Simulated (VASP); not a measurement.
Run report: ZnSe, workfunction calculation (part 1 of 2)

System: ZnSe (slab, 14 atoms in the cell).
Method: Kohn-Sham DFT of a periodic cell, PBEsol, VASP PAW PBE potentials, recommended, no spin polarisation (VASP 6.6.1).

The structure derives from an entry of the Crystallography Open Database.

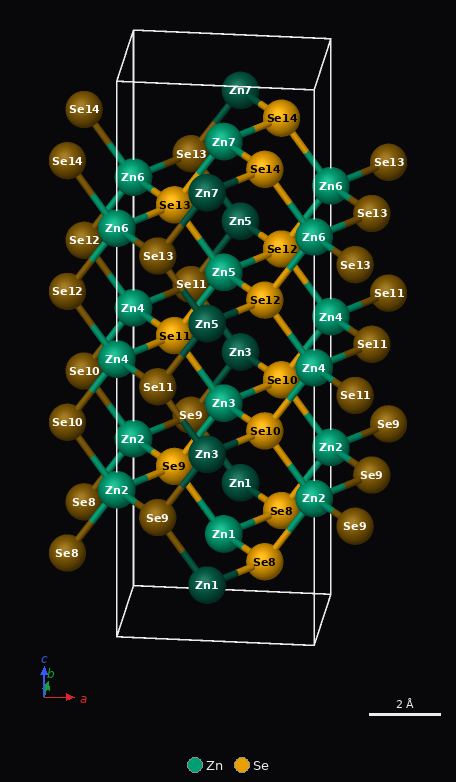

The input geometry (ball-and-stick view of the cell of the calculation, seen at an oblique angle; neighbours outside the cell are drawn fainter; atoms are numbered from 1 in the order of the input). An atom can appear more than once, as a periodic image.

**INCAR**
```
PREC     = Accurate       # precision mode
ENCUT    = 520            # plane-wave cutoff, eV
EDIFF    = 1E-7           # SCF threshold, eV
ISMEAR   = 0              # smearing method
SIGMA    = 0.05           # smearing width, eV
LREAL    = F              # projectors in reciprocal space
LASPH    = T              # aspherical terms in the spheres
NELM     = 60             # most SCF steps
ALGO     = Fast           # electronic algorithm
ISIF     = 2              # what is computed and relaxed
LWAVE    = F              # write WAVECAR
LCHARG   = T              # write CHGCAR
LDIPOL   = T            
IDIPOL   = 3            
DIPOL    = 0.5 0.5 0.500
GGA      = PS             # functional
LVHAR    = T            
LVACPOTAV= T            
KPAR     = 8
```

**KPOINTS**
```
regular mesh
0
Gamma
  4 6 1
```

**POSCAR**
```
ZnSe
1.0
    5.6676000000      0.0000000000      0.0000000000
    0.0000000000      4.0075983930      0.0000000000
    0.0000000000      0.0000000000     17.0227951767
Zn Se
7 7
Direct
    0.5000000000      0.5000000000      0.1468618975
    0.0000000000      0.0000000000      0.2645745982
    0.5000000000      0.5000000000      0.3822872991
    0.0000000000      0.0000000000      0.5000000000
    0.5000000000      0.5000000000      0.6177127009
    0.0000000000      0.0000000000      0.7354254018
    0.5000000000      0.5000000000      0.8531381025
    0.7500000000      0.0000000000      0.1468618975
    0.2500000000      0.5000000000      0.2645745982
    0.7500000000      0.0000000000      0.3822872991
    0.2500000000      0.5000000000      0.5000000000
    0.7500000000      0.0000000000      0.6177127009
    0.2500000000      0.5000000000      0.7354254018
    0.7500000000      0.0000000000      0.8531381025
```

Machine: 8 threads of AMD EPYC (Zen 3), 360 GiB of memory available, shared host.

Command:
```bash
cat potpaw_PBE.64/Zn/POTCAR potpaw_PBE.64/Se/POTCAR > POTCAR
mpirun -np 8 vasp_std > vasp.out
```

**OSZICAR**
```
N       E                     dE             d eps       ncg     rms          rms(c)
DAV:   1     0.103536483686E+04    0.10354E+04   -0.55184E+04  1800   0.181E+03
DAV:   2     0.117679079363E+03   -0.91769E+03   -0.88335E+03  1808   0.430E+02
DAV:   3    -0.378058700944E+02   -0.15548E+03   -0.15116E+03  1990   0.163E+02
DAV:   4    -0.477927205836E+02   -0.99869E+01   -0.99140E+01  2048   0.384E+01
DAV:   5    -0.479832122848E+02   -0.19049E+00   -0.19014E+00  2040   0.486E+00    0.122E+01
RMM:   6    -0.453920921668E+02    0.25911E+01   -0.80889E+00  1915   0.136E+01    0.974E+00
RMM:   7    -0.451331260833E+02    0.25897E+00   -0.23060E+00  2013   0.628E+00    0.343E+00
RMM:   8    -0.451517614636E+02   -0.18635E-01   -0.60773E-01  2107   0.250E+00    0.144E+00
RMM:   9    -0.451397932242E+02    0.11968E-01   -0.13197E-01  1998   0.208E+00    0.730E-01
RMM:  10    -0.451391667611E+02    0.62646E-03   -0.28233E-02  2071   0.925E-01    0.183E-01
RMM:  11    -0.451414472192E+02   -0.22805E-02   -0.63443E-03  2031   0.284E-01    0.152E-01
RMM:  12    -0.451413938565E+02    0.53363E-04   -0.18436E-03  2081   0.216E-01    0.387E-02
RMM:  13    -0.451414554012E+02   -0.61545E-04   -0.58061E-04  2102   0.755E-02    0.229E-02
RMM:  14    -0.451415699594E+02   -0.11456E-03   -0.15797E-04  2064   0.532E-02    0.260E-02
RMM:  15    -0.451415723108E+02   -0.23514E-05   -0.27595E-05  2127   0.188E-02    0.120E-02
RMM:  16    -0.451415787279E+02   -0.64171E-05   -0.17500E-05  2098   0.175E-02    0.398E-03
RMM:  17    -0.451415804657E+02   -0.17378E-05   -0.68497E-06  2085   0.877E-03    0.317E-03
RMM:  18    -0.451415804696E+02   -0.39236E-08   -0.93950E-07  1876   0.340E-03
   1 F= -.45141580E+02 E0= -.45141580E+02  d E =-.305362E-14
```

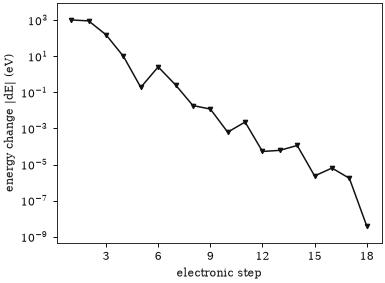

Convergence of the self-consistent field: energy change |dE| against the electronic step. It takes 18 electronic steps. The density is held fixed in the first few steps, and dE rises again when its update begins.

**Parts of OUTCAR**
```
PREC = Accurate
   ENCUT = 520
   EDIFF = 1E-7
   ISMEAR = 0
   LREAL = F
   LASPH = T
   NELM = 60
   ISIF = 2
   GGA = PS

 ion  position               nearest neighbor table
   1  0.500  0.500  0.147-   9 2.45   8 2.45   8 2.45
   2  0.000  0.000  0.265-   8 2.45   9 2.45   9 2.45  10 2.45
   3  0.500  0.500  0.382-  10 2.45  10 2.45  11 2.45   9 2.45
   4  0.000  0.000  0.500-  11 2.45  11 2.45  12 2.45  10 2.45
   5  0.500  0.500  0.618-  12 2.45  12 2.45  13 2.45  11 2.45
   6  0.000  0.000  0.735-  14 2.45  13 2.45  13 2.45  12 2.45
   7  0.500  0.500  0.853-  13 2.45  14 2.45  14 2.45
   8  0.750  0.000  0.147-   2 2.45   1 2.45   1 2.45
   9  0.250  0.500  0.265-   1 2.45   2 2.45   2 2.45   3 2.45
  10  0.750  0.000  0.382-   3 2.45   3 2.45   4 2.45   2 2.45
  11  0.250  0.500  0.500-   4 2.45   4 2.45   5 2.45   3 2.45
  12  0.750  0.000  0.618-   5 2.45   5 2.45   6 2.45   4 2.45
  13  0.250  0.500  0.735-   7 2.45   6 2.45   6 2.45   5 2.45
  14  0.750  0.000  0.853-   6 2.45   7 2.45   7 2.45

  LATTYP: Found a simple orthorhombic cell.
 ALAT       =     4.0075983930
 B/A-ratio  =     1.4142135624
 C/A-ratio  =     4.2476300037

  Lattice vectors:

 A1 = (   0.0000000000,  -4.0075983930,   0.0000000000)
 A2 = (   5.6676000000,   0.0000000000,   0.0000000000)
 A3 = (   0.0000000000,   0.0000000000,  17.0227951767)

Analysis of symmetry for initial positions (statically):
=====================================================================
 Subroutine PRICEL returns:
 Original cell was already a primitive cell.

 Routine SETGRP: Setting up the symmetry group for a
 simple orthorhombic supercell.

 Subroutine GETGRP returns: Found  4 space group operations
 (whereof  4 operations were pure point group operations)
 out of a pool of  8 trial point group operations.

The static configuration has the point symmetry C_2v.

Analysis of symmetry for dynamics (positions and initial velocities):
=====================================================================
 Subroutine PRICEL returns:
 Original cell was already a primitive cell.

 Routine SETGRP: Setting up the symmetry group for a
 simple orthorhombic supercell.

 Subroutine GETGRP returns: Found  4 space group operations
 (whereof  4 operations were pure point group operations)
 out of a pool of  8 trial point group operations.

The dynamic configuration has the point symmetry C_2v.

 Subroutine INISYM returns: Found  4 space group operations
 (whereof  4 operations are pure point group operations),
 and found     1 'primitive' translations

----------------------------------------------------------------------------------------

                                     Primitive cell

  volume of cell :     386.6467

  direct lattice vectors                    reciprocal lattice vectors
     5.667600000  0.000000000  0.000000000     0.176441527  0.000000000  0.000000000
     0.000000000  4.007598393  0.000000000     0.000000000  0.249526001  0.000000000
     0.000000000  0.000000000 17.022795177     0.000000000  0.000000000  0.058744759

  length of vectors
     5.667600000  4.007598393 17.022795177     0.176441527  0.249526001  0.058744759

  position of ions in fractional coordinates (direct lattice)
     0.500000000  0.500000000  0.146861898
     0.000000000  0.000000000  0.264574598
     0.500000000  0.500000000  0.382287299
     0.000000000  0.000000000  0.500000000
     0.500000000  0.500000000  0.617712701
     0.000000000  0.000000000  0.735425402
     0.500000000  0.500000000  0.853138102
     0.750000000  0.000000000  0.146861898
     0.250000000  0.500000000  0.264574598
     0.750000000  0.000000000  0.382287299
     0.250000000  0.500000000  0.500000000
     0.750000000  0.000000000  0.617712701
     0.250000000  0.500000000  0.735425402
     0.750000000  0.000000000  0.853138102

  ion indices of the primitive-cell ions
   primitive index   ion index
                 1           1
                 2           2
                 3           3
                 4           4
                 5           5
                 6           6
                 7           7
                 8           8
                 9           9
                10          10
                11          11
                12          12
                13          13
                14          14

----------------------------------------------------------------------------------------

 KPOINTS: regular mesh

Automatic generation of k-mesh.
 Grid dimensions read from file:
 generate k-points for:    4    6    1

 Generating k-lattice:

  Cartesian coordinates                     Fractional coordinates (reciprocal lattice)
     0.044110382  0.000000000  0.000000000     0.250000000  0.000000000  0.000000000
     0.000000000  0.041587667  0.000000000     0.000000000  0.166666667  0.000000000
     0.000000000  0.000000000  0.058744759     0.000000000  0.000000000  1.000000000

  Length of vectors
     0.044110382  0.041587667  0.058744759

  Shift w.r.t. Gamma in fractional coordinates (k-lattice)
     0.000000000  0.000000000  0.000000000

 Subroutine IBZKPT returns following result:
 ===========================================

 Found     12 irreducible k-points:

 Following reciprocal coordinates:
            Coordinates               Weight
  0.000000  0.000000  0.000000      1.000000
  0.250000  0.000000  0.000000      2.000000
  0.500000  0.000000  0.000000      1.000000
  0.000000  0.166667  0.000000      2.000000
  0.250000  0.166667  0.000000      4.000000
  0.500000  0.166667  0.000000      2.000000
  0.000000  0.333333  0.000000      2.000000
  0.250000  0.333333  0.000000      4.000000
  0.500000  0.333333  0.000000      2.000000
  0.000000  0.500000  0.000000      1.000000
  0.250000  0.500000  0.000000      2.000000
  0.500000  0.500000  0.000000      1.000000
   k-points           NKPTS =     12   k-points in BZ     NKDIM =     12   number of bands    NBANDS=     75
   number of dos      NEDOS =    301   number of ions     NIONS =     14
   total plane-waves  NPLWV = 161280
   dimension x,y,z NGX =    42 NGY =   30 NGZ =  128
   dimension x,y,z NGXF=    84 NGYF=   60 NGZF=  256
   ions per type =               7   7
   NGX,Y,Z   is equivalent  to a cutoff of  12.32, 12.44, 12.50 a.u.
   NGXF,Y,Z  is equivalent  to a cutoff of  24.64, 24.89, 25.00 a.u.
 SYSTEM =  unknown system
   PREC   = accura    normal or accurate (medium, high low for compatibility)
   ISTART =      0    job   : 0-new  1-cont  2-samecut
   ICHARG =      2    charge: 1-file 2-atom 10-const
   ISPIN  =      1    spin polarized calculation?
   LNONCOLLINEAR =      F non collinear calculations
   LSORBIT =      F    spin-orbit coupling
   LASPH  =      T    aspherical Exc in radial PAW
   ENCUT  =  520.0 eV  38.22 Ry    6.18 a.u.  10.54  7.45 31.65*2*pi/ulx,y,z
   NELM   =     60;   NELMIN=  2; NELMDL= -5     # of ELM steps
   EDIFF  = 0.1E-06   stopping-criterion for ELM
   LREAL  =      F    real-space projection
   EDIFFG = 0.1E-05   stopping-criterion for IOM
   NSW    =      0    number of steps for IOM
   IBRION =     -1    ionic relax: 0-MD 1-quasi-New 2-CG
   NFREE  =      0    steps in history (QN), initial steepest desc. (CG)
   ISIF   =      2    stress and relaxation
   ISYM   =      2    0-nonsym 1-usesym 2-fastsym
   POTIM  = 0.5000    time-step for ionic-motion
   TEBEG  =    0.0;   TEEND  =   0.0 temperature during run
   PSTRESS=    0.0 pullay stress
   NELECT =     126.0000    total number of electrons
   NUPDOWN=      -1.0000    fix difference up-down
   EMIN   =  10.00;   EMAX   =-10.00  energy-range for DOS
   EFERMI =   0.00;   METHOD = LEGACY
   ISMEAR =     0;   SIGMA  =   0.05  broadening in eV -4-tet -1-fermi 0-gaus
   EFERMI_NEDOS =   21; number of points for ismear=-14 and -15
   IALGO  =     68    algorithm
   IMIX   =      4    mixing-type and parameters
     AMIX     =   0.40;   BMIX     =  1.00
     AMIX_MAG =   1.60;   BMIX_MAG =  1.00
  volume/ion in A,a.u.               =      27.62       186.37
  Fermi-wavevector in a.u.,A,eV,Ry     =   1.126575  2.128919 17.268135  1.269172
  Thomas-Fermi vector in A             =   2.263258
   LORBIT       =      0    0 simple, 1 ext, 2 COOP (PROOUT), +10 PAW based schemes
   GGA     = PS    functional components
   LHFCALC =     F    Hartree Fock is set to
   AEXX    =    0.0000 exact exchange contribution
   IVDW    =     0    specifies the selected vdW correction
   LEPSILON=     F    determine dielectric tensor
   LRPA    =     F    only Hartree local field effects (RPA)
 non-spin polarized calculation
 RMM-DIIS sequential band-by-band and
 Gauss-broadening in eV      SIGMA  =   0.05
  energy-cutoff  :      520.00
  volume of cell :      386.65
 maximum number of plane-waves:     10469
   NGX = 21   NGY = 15   NGZ = 63

 number of electron     126.0000140 magnetization

 dipolmoment           0.000000      0.000000      0.000000 electrons x Angstroem

 Free energy of the ion-electron system (eV)
  ---------------------------------------------------
  ext. energy  EPLUGINS =         0.00000000
  ---------------------------------------------------
  free energy    TOTEN  =       -45.14158047 eV

  energy without entropy =      -45.14158047  energy(sigma->0) =      -45.14158047

 E-fermi :   0.5506     XC(G=0):  -8.3471

 val. band max:        0.2923624628   @ k =   0.0000   0.0000   0.0000
 cond. band min:       1.1926954844   @ k =   0.0000   0.0000   0.0000
 fundamental gap:      0.9003330217
 Fermi energy:         0.5506079682

 k-point     1 :       0.0000    0.0000    0.0000
  band No.  band energies     occupation
      1     -12.9098      2.00000
      2     -12.6806      2.00000
      3     -12.3862      2.00000
      4     -12.0520      2.00000
      5     -11.9383      2.00000
      6     -11.5552      2.00000
      7     -11.5472      2.00000
      8      -6.2804      2.00000
      9      -6.2706      2.00000
     10      -6.2651      2.00000
     11      -6.2624      2.00000
     12      -6.2340      2.00000
     13      -6.2269      2.00000
     14      -6.2162      2.00000
     15      -6.2160      2.00000
     16      -6.2076      2.00000
     17      -6.1862      2.00000
     18      -6.1817      2.00000
     19      -6.1765      2.00000
     20      -6.1580      2.00000
     21      -6.1204      2.00000
     22      -6.1065      2.00000
     23      -6.0579      2.00000
     24      -6.0491      2.00000
     25      -6.0308      2.00000
     26      -6.0173      2.00000
     27      -6.0053      2.00000
     28      -5.9706      2.00000
     29      -5.9593      2.00000
     30      -5.9591      2.00000
     31      -5.9345      2.00000
     32      -5.9254      2.00000
     33      -5.8999      2.00000
     34      -5.8943      2.00000
     35      -5.8782      2.00000
     36      -5.8682      2.00000
     37      -5.8533      2.00000
     38      -5.8394      2.00000
     39      -5.8309      2.00000
     40      -5.7512      2.00000
     41      -5.6784      2.00000
     42      -5.6689      2.00000
     43      -4.4739      2.00000
     44      -4.3419      2.00000
     45      -4.0620      2.00000
     46      -3.5754      2.00000
     47      -2.7363      2.00000
     48      -2.6474      2.00000
     49      -2.5373      2.00000
     50      -2.0462      2.00000
     51      -1.7923      2.00000
     52      -1.6784      2.00000
     53      -1.6179      2.00000
     54      -1.4521      2.00000
     55      -0.9843      2.00000
     56      -0.7101      2.00000
     57      -0.6784      2.00000
     58      -0.4373      2.00000
     59      -0.0403      2.00000
     60       0.1400      2.00000
     61       0.2134      2.00000
     62       0.2179      2.00000
     63       0.2924      2.00000
     64       1.1927      0.00000
     65       2.1622      0.00000
     66       3.0189      0.00000
     67       3.4066      0.00000
     68       3.8345      0.00000
     69       4.0153      0.00000
     70       4.0161      0.00000
     71       4.1972      0.00000
     72       4.8365      0.00000
     73       4.8575      0.00000
     74       5.9222      0.00000
     75       6.0091      0.00000
```

(Continued in part 2 of 2.)

Run time: the VASP run behind this took 2.6 min (wall time) on 8 MPI ranks of AMD EPYC 7R43 (Zen 3). The machine was shared with other jobs, which can slow a run.

A second look at the settings:

The output of the VASP run above holds a warning:

```
The minimum charge density times volume of the cell along the axis
of the dipole correction is larger 1E-1, which could mean that your
workfunction is not accurate as there is no field free region in
your cell. Please consider either increasing the size of your cell
along the dipole correction (vacuum dimension) or perhaps
increasing the precision of your calculation.
```

The vacuum is too thin. The density hasn't died away where the dipole correction puts its step in the potential, so the correction isn't reliable.

The run was repeated with 8 Å more vacuum around the slab, and nothing else changed.

The warning no longer appears.

|  | first run | second run |
| --- | --- | --- |
| gap on the k mesh (eV) | 0.90 | 1.03 |
| energy per atom, σ → 0 (eV) | -3.2244 | -3.2267 |

With the change the gap rises by 0.13 eV and the energy per atom falls by 0.0023 eV. As far as this setting goes, the second run's values are the better ones. The other settings are as before, and weren't tested. A separate warning, that VASP found no points to average the vacuum level over, does appear in the second run's output, so the level should be checked against the potential.

Both runs used VASP 6.6.1, the later one in a build with local bug fixes that don't change this comparison. The second took 12 min on one core of an Intel Xeon 6975P-C, on a shared host.
